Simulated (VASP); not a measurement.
**TaAlO$_{3}$: geometry relaxation (part 4 of 5)**

Continued. System: TaAlO$_{3}$ (10 atoms in the cell). Method: Kohn-Sham DFT of a periodic cell, PBE, VASP PAW PBE potentials, recommended, no spin polarisation (VASP 6.6.1); cutoff 520 eV, 3×3×3 k-mesh, Gaussian smearing of 0.15 eV. The structure was made by a generator; it need not be a known phase.

Geometry of the input (Å; fractional positions):
```
-2.9999  2.9999  4.0914
2.9999  -2.9999  4.0914
2.9999  2.9999  -4.0914
Ta 0.2500  0.2500  0.0000
Ta 0.7500  0.7500  0.0000
Al 0.5000  0.0000  0.5000
Al 0.0000  0.5000  0.5000
O  0.3226  0.8226  0.1451
O  0.6774  0.1774  0.8549
O  0.8226  0.6774  0.5000
O  0.1774  0.3226  0.5000
O  0.7500  0.2500  0.5000
O  0.2500  0.7500  0.5000
```

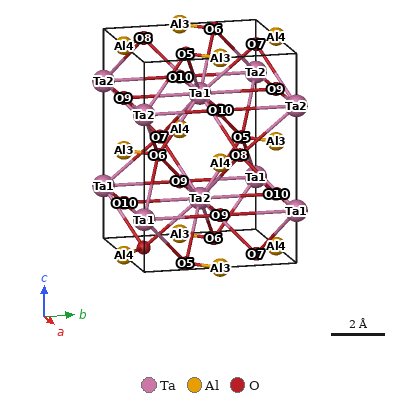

The starting structure (ball-and-stick view of the cell 2 times as large as that of the calculation, set on its symmetry axes, seen slightly off an axis; atoms are numbered from 1 in the order of the input). An atom can appear more than once, as a periodic image.

## Parts of OUTCAR, continued
```
 k-point     3 :       0.3333    0.3333    0.0000
  band No.  band energies     occupation
      1     -26.4513      2.00000
      2     -26.3991      2.00000
      3     -26.3873      2.00000
      4     -26.3863      2.00000
      5     -26.3342      2.00000
      6     -26.0911      2.00000
      7     -12.2539      2.00000
      8     -11.9566      2.00000
      9     -11.0151      2.00000
     10     -10.5745      2.00000
     11     -10.1950      2.00000
     12      -9.8071      2.00000
     13       0.1009      2.00000
     14       0.6190      2.00000
     15       0.9250      2.00000
     16       1.2984      2.00000
     17       1.7456      2.00000
     18       2.0241      2.00000
     19       2.5448      2.00000
     20       2.8765      2.00000
     21       3.0313      2.00000
     22       3.4971      2.00000
     23       3.8271      2.00000
     24       3.8313      2.00000
     25       4.8027      2.00000
     26       4.8385      2.00000
     27       5.0159      2.00000
     28       6.2429      2.00000
     29       6.2869      2.00000
     30       6.5576      2.00000
     31       9.5658      2.00000
     32      11.0008      0.00032
     33      11.2636      0.00000
     34      11.2961      0.00000
     35      11.3158      0.00000
     36      11.5682      0.00000
     37      12.5158      0.00000
     38      12.6062      0.00000

 k-point     4 :      -0.3333    0.3333    0.0000
  band No.  band energies     occupation
      1     -26.5322      2.00000
      2     -26.4577      2.00000
      3     -26.3880      2.00000
      4     -26.3771      2.00000
      5     -26.3288      2.00000
      6     -25.9397      2.00000
      7     -12.9215      2.00000
      8     -11.0351      2.00000
      9     -10.8874      2.00000
     10     -10.8347      2.00000
     11     -10.6012      2.00000
     12      -9.5690      2.00000
     13      -0.3391      2.00000
     14       0.2596      2.00000
     15       0.4434      2.00000
     16       1.3418      2.00000
     17       1.9608      2.00000
     18       2.0847      2.00000
     19       2.1867      2.00000
     20       2.9327      2.00000
     21       3.7281      2.00000
     22       3.8773      2.00000
     23       4.3200      2.00000
     24       4.7113      2.00000
     25       4.7295      2.00000
     26       5.1513      2.00000
     27       5.5660      2.00000
     28       5.8729      2.00000
     29       6.8534      2.00000
     30       6.8919      2.00000
     31       8.4967      2.00000
     32      10.5873      1.23286
     33      11.0047      0.00027
     34      11.1229      0.00000
     35      11.2472      0.00000
     36      11.4553      0.00000
     37      11.4953      0.00000
     38      14.0150      0.00000

 k-point     5 :      -0.3333    0.3333    0.3333
  band No.  band energies     occupation
      1     -26.5481      2.00000
      2     -26.4505      2.00000
      3     -26.4477      2.00000
      4     -26.3341      2.00000
      5     -26.3326      2.00000
      6     -25.9353      2.00000
      7     -12.4461      2.00000
      8     -11.2622      2.00000
      9     -10.9508      2.00000
     10     -10.7069      2.00000
     11     -10.6286      2.00000
     12      -9.7714      2.00000
     13       0.2818      2.00000
     14       0.3746      2.00000
     15       1.2912      2.00000
     16       1.3875      2.00000
     17       1.7093      2.00000
     18       1.9782      2.00000
     19       2.1062      2.00000
     20       2.4272      2.00000
     21       2.8005      2.00000
     22       4.1849      2.00000
     23       4.3647      2.00000
     24       4.5528      2.00000
     25       4.7133      2.00000
     26       4.8120      2.00000
     27       4.9984      2.00000
     28       5.2810      2.00000
     29       5.4149      2.00000
     30       5.8298      2.00000
     31       8.7023      2.00000
     32      10.7016      0.43444
     33      12.0554      0.00000
     34      12.4661      0.00000
     35      12.5722      0.00000
     36      12.8557      0.00000
     37      13.0206      0.00000
     38      13.1838      0.00000

 k-point     6 :      -0.3333   -0.3333    0.3333
  band No.  band energies     occupation
      1     -26.4424      2.00000
      2     -26.4424      2.00000
      3     -26.4110      2.00000
      4     -26.3383      2.00000
      5     -26.3383      2.00000
      6     -26.0838      2.00000
      7     -12.3618      2.00000
      8     -11.7851      2.00000
      9     -10.7979      2.00000
     10     -10.7979      2.00000
     11     -10.1921      2.00000
     12      -9.8049      2.00000
     13       0.4494      2.00000
     14       0.5653      2.00000
     15       0.8225      2.00000
     16       0.8225      2.00000
     17       1.4130      2.00000
     18       2.6312      2.00000
     19       2.6312      2.00000
     20       2.7697      2.00000
     21       3.6732      2.00000
     22       3.7289      2.00000
     23       3.7289      2.00000
     24       4.0988      2.00000
     25       4.8072      2.00000
     26       4.8775      2.00000
     27       5.3800      2.00000
     28       5.3800      2.00000
     29       5.8641      2.00000
     30       5.8641      2.00000
     31       9.5060      2.00000
     32       9.7787      2.00000
     33      10.6257      0.94749
     34      10.7278      0.30351
     35      12.6717      0.00000
     36      12.8012      0.00000
     37      12.8885      0.00000
     38      14.5048      0.00000

[... ionic steps 4 to 8 ...]

--------------------------------------- Ionic step        9  -------------------------------------------

 number of electron      64.0000040 magnetization

------------------------ aborting loop because EDIFF is reached ----------------------------------------

  FORCE on cell =-STRESS in cart. coord.  units (eV):
  Direction    XX          YY          ZZ          XY          YZ          ZX
  --------------------------------------------------------------------------------------
  -------------------------------------------------------------------------------------
  Total       -3.4662579     -3.4662579     -4.2476437      0.0000000     -0.0000000      0.0000000
  in kB      -55.7292637    -55.7292637    -68.2921078      0.0000000     -0.0000000      0.0000000
  external PRESSURE =     -59.9168784 kB  Pullay stress =       0.0000000 kB

 VOLUME and BASIS-vectors are now :
 -----------------------------------------------------------------------------
  energy-cutoff  :      520.00
  volume of cell :       99.65
      direct lattice vectors                 reciprocal lattice vectors
    -2.598842083  2.598842083  3.688657836     0.000000000  0.192393375  0.135550659
     2.598842083 -2.598842083  3.688657836     0.192393375  0.000000000  0.135550659
     2.598842083  2.598842083 -3.688657836     0.192393375  0.192393375  0.000000000

 POSITION                                       TOTAL-FORCE (eV/Angst)
 -----------------------------------------------------------------------------------
      0.00000      0.00000      1.84433        -0.000000      0.000000      0.000000
      0.00000      0.00000      5.53299        -0.000000      0.000000      0.000000
      0.00000      2.59884      0.00000         0.000000     -0.000000      0.000000
      2.59884      0.00000      0.00000        -0.000000      0.000000      0.000000
      1.30927     -1.28957      3.68866        -0.234929     -0.234929      0.000000
      1.28957      3.88842     -0.00000         0.234929      0.234929     -0.000000
      1.28957      1.30927      3.68866         0.234929     -0.234929      0.000000
      1.30927      1.28957      0.00000        -0.234929      0.234929     -0.000000
      0.00000      2.59884      1.84433        -0.000000     -0.000000      0.000000
      2.59884      0.00000      1.84433         0.000000     -0.000000      0.000000
 -----------------------------------------------------------------------------------
    total drift:                                0.000002     -0.000002      0.000000

  FREE ENERGIE OF THE ION-ELECTRON SYSTEM (eV)
  ---------------------------------------------------
  free  energy   TOTEN  =       -77.7552386153 eV

  energy  without entropy=      -77.6367564688  energy(sigma->0) =      -77.69599754

--------------------------------------- Ionic step       10  -------------------------------------------

 number of electron      64.0000056 magnetization

------------------------ aborting loop because EDIFF is reached ----------------------------------------

  FORCE on cell =-STRESS in cart. coord.  units (eV):
  Direction    XX          YY          ZZ          XY          YZ          ZX
  --------------------------------------------------------------------------------------
  -------------------------------------------------------------------------------------
  Total       -0.9062245     -0.9062245      0.3282401      0.0000000     -0.0000000      0.0000000
  in kB      -14.9503106    -14.9503106      5.4150951      0.0000000     -0.0000000      0.0000000
  external PRESSURE =      -8.1618420 kB  Pullay stress =       0.0000000 kB

 VOLUME and BASIS-vectors are now :
 -----------------------------------------------------------------------------
  energy-cutoff  :      520.00
  volume of cell :       97.12
      direct lattice vectors                 reciprocal lattice vectors
    -2.590368215  2.590368215  3.618371724     0.000000000  0.193022751  0.138183702
     2.590368215 -2.590368215  3.618371724     0.193022751  0.000000000  0.138183702
     2.590368215  2.590368215 -3.618371724     0.193022751  0.193022751  0.000000000

 POSITION                                       TOTAL-FORCE (eV/Angst)
 -----------------------------------------------------------------------------------
      0.00000      0.00000      1.80919         0.000000      0.000000      0.000000
      0.00000      0.00000      5.42756         0.000000      0.000000      0.000000
      0.00000      2.59037      0.00000         0.000000      0.000000      0.000000
      2.59037      0.00000      0.00000         0.000000      0.000000      0.000000
      1.29594     -1.29442      3.61837        -0.017216     -0.017216     -0.000000
      1.29442      3.88479     -0.00000         0.017216      0.017216      0.000000
      1.29442      1.29594      3.61837         0.017216     -0.017216      0.000000
      1.29594      1.29442      0.00000        -0.017216      0.017216      0.000000
     -0.00000      2.59037      1.80919         0.000000      0.000000      0.000000
      2.59037     -0.00000      1.80919         0.000000      0.000000      0.000000
 -----------------------------------------------------------------------------------
    total drift:                                0.000002     -0.000002      0.000000

  FREE ENERGIE OF THE ION-ELECTRON SYSTEM (eV)
  ---------------------------------------------------
  free  energy   TOTEN  =       -77.8486409767 eV

  energy  without entropy=      -77.7388768722  energy(sigma->0) =      -77.79375892

--------------------------------------- Ionic step       11  -------------------------------------------

 number of electron      64.0000056 magnetization

 Free energy of the ion-electron system (eV)
  ---------------------------------------------------
  ext. energy  EPLUGINS =         0.00000000
  ---------------------------------------------------
  free energy    TOTEN  =       -77.85332177 eV

  energy without entropy =      -77.74527726  energy(sigma->0) =      -77.79929952

 E-fermi :   8.9293     XC(G=0): -12.3347

 val. band max:        8.8428004675   @ k =   0.3333   0.3333   0.0000
 cond. band min:       8.9368851931   @ k =   0.3333  -0.0000   0.0000
 fundamental gap:      0.0940847255
 Fermi energy:         8.9293414779

 k-point     1 :       0.0000    0.0000    0.0000
  band No.  band energies     occupation
      1     -27.9401      2.00000
      2     -27.9324      2.00000
      3     -27.9324      2.00000
      4     -27.8838      2.00000
      5     -27.8795      2.00000
      6     -27.8795      2.00000
      7     -13.8533      2.00000
      8     -11.7835      2.00000
      9     -11.7819      2.00000
     10     -11.7819      2.00000
     11     -10.9315      2.00000
     12     -10.9185      2.00000
     13      -2.5326      2.00000
     14       0.0294      2.00000
     15       0.0294      2.00000
     16       0.0441      2.00000
     17       0.7398      2.00000
     18       0.7398      2.00000
     19       0.7486      2.00000
     20       3.7530      2.00000
     21       3.7574      2.00000
     22       4.1106      2.00000
     23       4.1106      2.00000
     24       4.1111      2.00000
     25       4.8432      2.00000
     26       4.8498      2.00000
     27       4.8498      2.00000
     28       5.5947      2.00000
     29       5.6256      2.00000
     30       5.6256      2.00000
     31       7.0806      2.00000
     32       7.1294      2.00000
     33       8.4852      1.99997
     34       8.5016      1.99994
     35       8.6541      1.99053
     36       8.6880      1.97714
     37       8.7021      1.96784
     38       8.7021      1.96784

 k-point     2 :       0.3333   -0.0000    0.0000
  band No.  band energies     occupation
      1     -27.9289      2.00000
      2     -27.9222      2.00000
      3     -27.9203      2.00000
      4     -27.9012      2.00000
      5     -27.8957      2.00000
      6     -27.8939      2.00000
      7     -13.3512      2.00000
      8     -12.3239      2.00000
      9     -11.5638      2.00000
     10     -11.5624      2.00000
     11     -11.1386      2.00000
     12     -11.1304      2.00000
     13      -1.6847      2.00000
     14      -0.7233      2.00000
     15       0.6156      2.00000
     16       0.8227      2.00000
     17       0.8346      2.00000
     18       1.1059      2.00000
     19       1.1093      2.00000
     20       2.5903      2.00000
     21       2.5935      2.00000
     22       2.7582      2.00000
     23       2.8577      2.00000
     24       2.8656      2.00000
     25       4.4506      2.00000
     26       4.6633      2.00000
     27       4.6700      2.00000
     28       4.7120      2.00000
     29       4.7331      2.00000
     30       5.1999      2.00000
     31       8.0935      2.00000
     32       8.1246      2.00000
     33       8.9369      0.94330
     34       9.0714      0.18053
     35       9.1097      0.08897
     36       9.1128      0.08371
     37       9.9244      0.00000
     38      10.4200      0.00000

 k-point     3 :       0.3333    0.3333    0.0000
  band No.  band energies     occupation
      1     -27.9530      2.00000
      2     -27.9376      2.00000
      3     -27.9301      2.00000
      4     -27.8938      2.00000
      5     -27.8882      2.00000
      6     -27.8683      2.00000
      7     -12.6976      2.00000
      8     -12.5816      2.00000
      9     -11.8773      2.00000
     10     -11.5425      2.00000
     11     -11.3044      2.00000
     12     -11.0925      2.00000
     13      -0.6361      2.00000
     14      -0.5630      2.00000
     15       0.4339      2.00000
     16       0.6885      2.00000
     17       0.7176      2.00000
     18       1.0920      2.00000
     19       1.4694      2.00000
     20       1.8843      2.00000
     21       2.2122      2.00000
     22       2.5456      2.00000
     23       2.7175      2.00000
     24       3.3395      2.00000
     25       3.4182      2.00000
     26       3.6312      2.00000
     27       3.8691      2.00000
     28       4.2389      2.00000
     29       4.2775      2.00000
     30       4.8864      2.00000
     31       8.8428      1.58545
     32       8.9960      0.52942
     33       9.7126      0.00000
     34       9.7589      0.00000
     35      10.0408      0.00000
     36      10.0647      0.00000
     37      10.2510      0.00000
     38      10.3365      0.00000
```

(Continued in part 5 of 5.)

Run time: the PBE cell relaxation behind this (10 atoms in its input) took 11 min (wall time) on one MPI rank of Intel Xeon Platinum 8175M (Skylake/Cascade Lake). The command was `mpirun -np 1 vasp_std > vasp.out`. The host was shared, so the time is rough.

A second look at the settings:

The output of the VASP run above holds a warning:

```
Your highest band is occupied at some k-points! Unless you are
performing a calculation for an insulator or semiconductor, without
unoccupied bands, you have included TOO FEW BANDS!! Please increase
the parameter NBANDS in file INCAR to ensure that the highest band
is unoccupied at all k-points. It is always recommended to include
a few unoccupied bands to accelerate the convergence of
molecular-dynamics runs (even for insulators or semiconductors),
since the presence of unoccupied bands improves wavefunction
prediction and helps to suppress 'band-crossings'.
```

With 38 bands the highest one wasn't always empty. A run without an empty band can't tell whether further states should be occupied, and if they should, its results are off.

The run was repeated with this line in the INCAR, all else as before:

```
NBANDS = 54
```

The warning no longer appears.

|  | first run | second run |
| --- | --- | --- |
| energy per atom, σ → 0 (eV) | -7.7799 | -7.7831 |

With the change the energy per atom falls by 0.0032 eV. As far as this setting goes, the second run's values are the better ones. But the second run ends far from its input cell, whose plane waves it kept, so it should be relaxed again from there. The other settings and the input cell are as before, and weren't tested.

Both runs used VASP 6.6.1, the later one in a build with local bug fixes that don't change this comparison. The second took 158 s on one core of an Intel Xeon 6975P-C, on a shared host.
